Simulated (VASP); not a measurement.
**PbSe: geometry relaxation (part 2 of 2)**

PbSe (2 atoms in the cell); Kohn-Sham DFT of a periodic cell, PBE, VASP PAW PBE potentials, recommended, no spin polarisation (VASP 6.6.1); cutoff 230 eV, 10×10×10 k-mesh, Gaussian smearing of 0.02 eV. The structure was built on a prototype by a generator; it need not be a known phase.

Geometry of the input (Å; fractional positions):
```
0.0000  3.0600  3.0600
3.0600  0.0000  3.0600
3.0600  3.0600  0.0000
Pb 0.0000  0.0000  0.0000
Se 0.5000  0.5000  0.5000
```

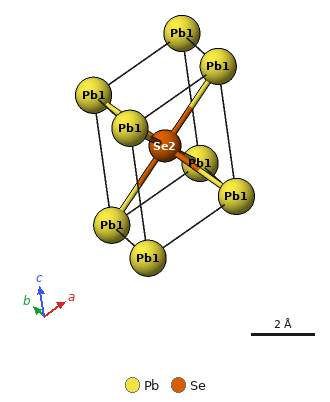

The geometry at step 1, counting from 0 (ball-and-stick view of the cell of the calculation, seen slightly off an axis; atoms are numbered from 1 in the order of the input).

**Parts of OUTCAR, continued**
```
 -----------------------------------------------------------------------------
  energy-cutoff  :      230.00
  volume of cell :       57.31
      direct lattice vectors                 reciprocal lattice vectors
     0.000000000  3.060000000  3.060000000    -0.163398693  0.163398693  0.163398693
     3.060000000  0.000000000  3.060000000     0.163398693 -0.163398693  0.163398693
     3.060000000  3.060000000  0.000000000     0.163398693  0.163398693 -0.163398693

 POSITION                                       TOTAL-FORCE (eV/Angst)
 -----------------------------------------------------------------------------------
      0.00000      0.00000      0.00000         0.000000     -0.000000     -0.000000
      3.06000      3.06000      3.06000        -0.000000      0.000000      0.000000
 -----------------------------------------------------------------------------------
    total drift:                                0.000000     -0.000000     -0.000000

  FREE ENERGIE OF THE ION-ELECTRON SYSTEM (eV)
  ---------------------------------------------------
  free  energy   TOTEN  =        -8.1649253617 eV

  energy  without entropy=       -8.1649253617  energy(sigma->0) =       -8.16492536

--------------------------------------- Ionic step        2  -------------------------------------------

 number of electron      19.9999998 magnetization

 E-fermi :   4.8529     XC(G=0):  -9.4101

 val. band max:        4.7293998316   @ k =   0.5000   0.0000   0.0000
 cond. band min:       5.1055547170   @ k =   0.5000   0.0000   0.0000
 fundamental gap:      0.3761548854
 Fermi energy:         4.8528712924

 k-point     1 :       0.0000    0.0000    0.0000
  band No.  band energies     occupation
      1     -12.0315      2.00000
      2     -12.0315      2.00000
      3     -12.0315      2.00000
      4     -12.0266      2.00000
      5     -12.0266      2.00000
      6      -8.6266      2.00000
      7      -1.5999      2.00000
      8       2.9923      2.00000
      9       2.9923      2.00000
     10       2.9923      2.00000
     11       9.4028      0.00000
     12       9.4028      0.00000
     13       9.4028      0.00000
     14      11.3277      0.00000

 k-point     2 :       0.1000    0.0000    0.0000
  band No.  band energies     occupation
      1     -12.0321      2.00000
      2     -12.0306      2.00000
      3     -12.0306      2.00000
      4     -12.0271      2.00000
      5     -12.0271      2.00000
      6      -8.5539      2.00000
      7      -1.8361      2.00000
      8       3.0175      2.00000
      9       3.0175      2.00000
     10       3.1556      2.00000
     11       8.6727      0.00000
     12       8.9615      0.00000
     13       8.9615      0.00000
     14      11.1823      0.00000

 k-point     3 :       0.2000    0.0000    0.0000
  band No.  band energies     occupation
      1     -12.0362      2.00000
      2     -12.0362      2.00000
      3     -12.0324      2.00000
      4     -12.0222      2.00000
      5     -12.0222      2.00000
      6      -8.3472      2.00000
      7      -2.4171      2.00000
      8       3.0919      2.00000
      9       3.0919      2.00000
     10       3.5344      2.00000
     11       7.4765      0.00000
     12       8.1065      0.00000
     13       8.1065      0.00000
     14      11.1643      0.00000

 k-point     4 :       0.3000    0.0000    0.0000
  band No.  band energies     occupation
      1     -12.0425      2.00000
      2     -12.0425      2.00000
      3     -12.0294      2.00000
      4     -12.0127      2.00000
      5     -12.0127      2.00000
      6      -8.0486      2.00000
      7      -3.1070      2.00000
      8       3.2076      2.00000
      9       3.2076      2.00000
     10       3.9623      2.00000
     11       6.4168      0.00000
     12       7.2928      0.00000
     13       7.2928      0.00000
     14      11.6104      0.00000

 k-point     5 :       0.4000    0.0000    0.0000
  band No.  band energies     occupation
      1     -12.0499      2.00000
      2     -12.0499      2.00000
      3     -12.0304      2.00000
      4     -12.0066      2.00000
      5     -12.0066      2.00000
      6      -7.7532      2.00000
      7      -3.6807      2.00000
      8       3.3271      2.00000
      9       3.3271      2.00000
     10       4.3865      2.00000
     11       5.5891      0.00000
     12       6.7151      0.00000
     13       6.7151      0.00000
     14      12.4962      0.00000

 [... the levels of 18 k-points are left out ...]

 k-point    24 :       0.4000    0.3000    0.0000
  band No.  band energies     occupation
      1     -12.1027      2.00000
      2     -12.0429      2.00000
      3     -12.0190      2.00000
      4     -12.0026      2.00000
      5     -12.0006      2.00000
      6      -7.6095      2.00000
      7      -2.8837      2.00000
      8       1.4442      2.00000
      9       2.0009      2.00000
     10       2.1098      2.00000
     11       8.6066      0.00000
     12       8.9853      0.00000
     13       9.5246      0.00000
     14       9.8904      0.00000

 [... further k-points ...]

------------------------ aborting loop because EDIFF is reached ----------------------------------------

  FORCE on cell =-STRESS in cart. coord.  units (eV):
  Direction    XX          YY          ZZ          XY          YZ          ZX
  --------------------------------------------------------------------------------------
  -------------------------------------------------------------------------------------
  Total       -0.3599863     -0.3599863     -0.3599863      0.0000000      0.0000000     -0.0000000
  in kB       -9.7992931     -9.7992931     -9.7992931      0.0000000      0.0000000     -0.0000000
  external PRESSURE =      -9.7992931 kB  Pullay stress =       0.0000000 kB

 VOLUME and BASIS-vectors are now :
 -----------------------------------------------------------------------------
  energy-cutoff  :      230.00
  volume of cell :       58.86
      direct lattice vectors                 reciprocal lattice vectors
     0.000000000  3.087383613  3.087383613    -0.161949425  0.161949425  0.161949425
     3.087383613 -0.000000000  3.087383613     0.161949425 -0.161949425  0.161949425
     3.087383613  3.087383613 -0.000000000     0.161949425  0.161949425 -0.161949425

 POSITION                                       TOTAL-FORCE (eV/Angst)
 -----------------------------------------------------------------------------------
      3.08738      6.17477      3.08738         0.000000      0.000000      0.000000
      3.08738      3.08738      3.08738        -0.000000     -0.000000     -0.000000
 -----------------------------------------------------------------------------------
    total drift:                               -0.000000     -0.000000      0.000000

  FREE ENERGIE OF THE ION-ELECTRON SYSTEM (eV)
  ---------------------------------------------------
  free  energy   TOTEN  =        -8.1651220861 eV

  energy  without entropy=       -8.1651220861  energy(sigma->0) =       -8.16512209

--------------------------------------- Ionic step        3  -------------------------------------------

 number of electron      19.9999996 magnetization

 Free energy of the ion-electron system (eV)
  ---------------------------------------------------
  ext. energy  EPLUGINS =         0.00000000
  ---------------------------------------------------
  free energy    TOTEN  =        -8.16746671 eV

  energy without entropy =       -8.16746671  energy(sigma->0) =       -8.16746671

 E-fermi :   5.0133     XC(G=0):  -9.4699

 val. band max:        4.8977603729   @ k =   0.5000   0.0000   0.0000
 cond. band min:       5.2326004152   @ k =   0.5000   0.0000   0.0000
 fundamental gap:      0.3348400423
 Fermi energy:         5.0133145580

 k-point     1 :       0.0000    0.0000    0.0000
  band No.  band energies     occupation
      1     -11.8911      2.00000
      2     -11.8911      2.00000
      3     -11.8911      2.00000
      4     -11.8869      2.00000
      5     -11.8869      2.00000
      6      -8.5760      2.00000
      7      -1.4211      2.00000
      8       3.0922      2.00000
      9       3.0922      2.00000
     10       3.0922      2.00000
     11       9.5902      0.00000
     12       9.5902      0.00000
     13       9.5902      0.00000
     14      11.4584      0.00000

 k-point     2 :       0.1000    0.0000    0.0000
  band No.  band energies     occupation
      1     -11.8916      2.00000
      2     -11.8907      2.00000
      3     -11.8907      2.00000
      4     -11.8869      2.00000
      5     -11.8869      2.00000
      6      -8.5015      2.00000
      7      -1.6691      2.00000
      8       3.1179      2.00000
      9       3.1179      2.00000
     10       3.2654      2.00000
     11       8.8466      0.00000
     12       9.1368      0.00000
     13       9.1368      0.00000
     14      11.3147      0.00000

 k-point     3 :       0.2000    0.0000    0.0000
  band No.  band energies     occupation
      1     -11.8966      2.00000
      2     -11.8966      2.00000
      3     -11.8917      2.00000
      4     -11.8811      2.00000
      5     -11.8811      2.00000
      6      -8.2896      2.00000
      7      -2.2751      2.00000
      8       3.1941      2.00000
      9       3.1941      2.00000
     10       3.6625      2.00000
     11       7.6362      0.00000
     12       8.2644      0.00000
     13       8.2644      0.00000
     14      11.2999      0.00000

 k-point     4 :       0.3000    0.0000    0.0000
  band No.  band energies     occupation
      1     -11.9034      2.00000
      2     -11.9034      2.00000
      3     -11.8891      2.00000
      4     -11.8712      2.00000
      5     -11.8712      2.00000
      6      -7.9825      2.00000
      7      -2.9907      2.00000
      8       3.3124      2.00000
      9       3.3124      2.00000
     10       4.1047      2.00000
     11       6.5673      0.00000
     12       7.4371      0.00000
     13       7.4371      0.00000
     14      11.7546      0.00000

 k-point     5 :       0.4000    0.0000    0.0000
  band No.  band energies     occupation
      1     -11.9109      2.00000
      2     -11.9109      2.00000
      3     -11.8899      2.00000
      4     -11.8646      2.00000
      5     -11.8646      2.00000
      6      -7.6773      2.00000
      7      -3.5850      2.00000
      8       3.4349      2.00000
      9       3.4349      2.00000
     10       4.5382      2.00000
     11       5.7323      0.00000
     12       6.8500      0.00000
     13       6.8500      0.00000
     14      12.6557      0.00000

 [... the levels of 18 k-points are left out ...]

 k-point    24 :       0.4000    0.3000    0.0000
  band No.  band energies     occupation
      1     -11.9687      2.00000
      2     -11.9031      2.00000
      3     -11.8784      2.00000
      4     -11.8606      2.00000
      5     -11.8584      2.00000
      6      -7.5252      2.00000
      7      -2.7592      2.00000
      8       1.5258      2.00000
      9       2.0840      2.00000
     10       2.2012      2.00000
     11       8.7698      0.00000
     12       9.1319      0.00000
     13       9.7116      0.00000
     14      10.0721      0.00000

 [... further k-points ...]

------------------------ aborting loop because EDIFF is reached ----------------------------------------

  FORCE on cell =-STRESS in cart. coord.  units (eV):
  Direction    XX          YY          ZZ          XY          YZ          ZX
  --------------------------------------------------------------------------------------
  -------------------------------------------------------------------------------------
  Total       -0.0002570     -0.0002570     -0.0002570      0.0000000     -0.0000000     -0.0000000
  in kB       -0.0070889     -0.0070889     -0.0070889      0.0000000     -0.0000000     -0.0000000
  external PRESSURE =      -0.0070889 kB  Pullay stress =       0.0000000 kB

 VOLUME and BASIS-vectors are now :
 -----------------------------------------------------------------------------
  energy-cutoff  :      230.00
  volume of cell :       58.10
      direct lattice vectors                 reciprocal lattice vectors
     0.000000000  3.074000412  3.074000412    -0.162654500  0.162654500  0.162654500
     3.074000412 -0.000000000  3.074000412     0.162654500 -0.162654500  0.162654500
     3.074000412  3.074000412 -0.000000000     0.162654500  0.162654500 -0.162654500

 POSITION                                       TOTAL-FORCE (eV/Angst)
 -----------------------------------------------------------------------------------
      0.00000     -0.00000      0.00000        -0.000000      0.000000      0.000000
      3.07400      3.07400      3.07400         0.000000     -0.000000     -0.000000
 -----------------------------------------------------------------------------------
    total drift:                                0.000000     -0.000000     -0.000000

  FREE ENERGIE OF THE ION-ELECTRON SYSTEM (eV)
  ---------------------------------------------------
  free  energy   TOTEN  =        -8.1674667089 eV

  energy  without entropy=       -8.1674667089  energy(sigma->0) =       -8.16746671

 reached required accuracy - stopping structural energy minimisation
```

**CONTCAR**
```
PbSe
   1.00000000000000
     0.0000000000000000    3.0740004123873561    3.0740004123873561
     3.0740004123873561   -0.0000000000000000    3.0740004123873561
     3.0740004123873561    3.0740004123873561   -0.0000000000000000
  Pb              Se
     1     1
Direct
     0.0000000000000000    0.0000000000000000    0.0000000000000000
     0.5000000000000000    0.5000000000000000    0.5000000000000000

  0.00000000E+00  0.00000000E+00  0.00000000E+00
  0.00000000E+00  0.00000000E+00  0.00000000E+00
```

**Trajectory as extended XYZ (Å, eV, eV/Å), 3 frames, from step=0 to step=2**
```
2
Lattice="0.0000 3.0600 3.0600 3.0600 0.0000 3.0600 3.0600 3.0600 0.0000" Properties=species:S:1:pos:R:3:forces:R:3 step=0 energy=-8.16493
Pb    0.0000    0.0000    0.0000    0.0000   0.0000   0.0000
Se    3.0600    3.0600    3.0600    0.0000   0.0000   0.0000
2
Lattice="0.0000 3.0874 3.0874 3.0874 -0.0000 3.0874 3.0874 3.0874 -0.0000" Properties=species:S:1:pos:R:3:forces:R:3 step=1 energy=-8.16512
Pb    3.0874    6.1748    3.0874    0.0000   0.0000   0.0000
Se    3.0874    3.0874    3.0874    0.0000   0.0000   0.0000
2
Lattice="0.0000 3.0740 3.0740 3.0740 -0.0000 3.0740 3.0740 3.0740 -0.0000" Properties=species:S:1:pos:R:3:forces:R:3 step=2 energy=-8.16747
Pb    0.0000    0.0000    0.0000    0.0000   0.0000   0.0000
Se    3.0740    3.0740    3.0740    0.0000   0.0000   0.0000
```

**Results in brief**

```json
{"quantity": "outcome", "value": "converged"}
{"quantity": "space group (tolerance 0.01 Å)", "value": "Fm-3m (225)"}
{"quantity": "electrons treated", "value": "20"}
{"quantity": "free energy", "value": "−8.1675 eV"}
{"quantity": "Fermi energy", "value": "5.013 eV"}
{"quantity": "gap on the k-point mesh", "value": "0.33 eV"}
{"quantity": "pressure", "value": "0.00 GPa"}
{"quantity": "final volume", "value": "58.10 Å³"}
{"quantity": "largest force (length of the vector) at the end", "value": "under 0.001 eV/Å"}
{"quantity": "final cell", "value": "a = 4.347 Å, b = 4.347 Å, c = 4.347 Å, α = 60.00°, β = 60.00°, γ = 60.00°"}
{"quantity": "hardware", "value": "1 thread of Intel Xeon (Sapphire Rapids), 64 GiB of memory available, shared host"}
{"quantity": "wall time", "value": "19 s"}
{"quantity": "peak memory", "value": "0.14 GiB"}
```

**Remarks**

Spin–orbit coupling is left out, which matters for Pb.

A closer look at the VASP input:

There is a fault in the input of the VASP run above. ENCUT = 230 eV lies below the default cutoff (ENMAX) of the Pb_d potential. An incomplete basis shows most in the stress, where it acts as a false pressure (Pulay stress), and so also in a relaxed cell. The usual choice for stresses is about 1.3 times the largest ENMAX.

The run was repeated with this line in the INCAR, all else as before:

```
ENCUT = 320
```

|  | first run | second run |
| --- | --- | --- |
| relaxed volume per atom (Å³) | 29.05 | 29.81 |
| relaxed length of the first cell vector (Å) | 4.347 | 4.385 |
| gap on the k mesh (eV) | 0.33 | 0.41 |

With the change the relaxed volume per atom grows by 0.76 Å³ (2.6 %) and the gap rises by 0.08 eV. As far as this setting goes, the second run's values are the better ones. The other settings and the input cell are as before, and weren't tested.

Both runs used VASP 6.6.1, the later one in a build with local bug fixes that don't change this comparison. The second took 19 s on one core of an Intel Xeon 6975P-C, on a shared host.

The run was launched with:

```sh
cat potpaw_PBE.64/Pb_d/POTCAR potpaw_PBE.64/Se/POTCAR > POTCAR
mpirun -np 1 vasp_std > vasp.out
```
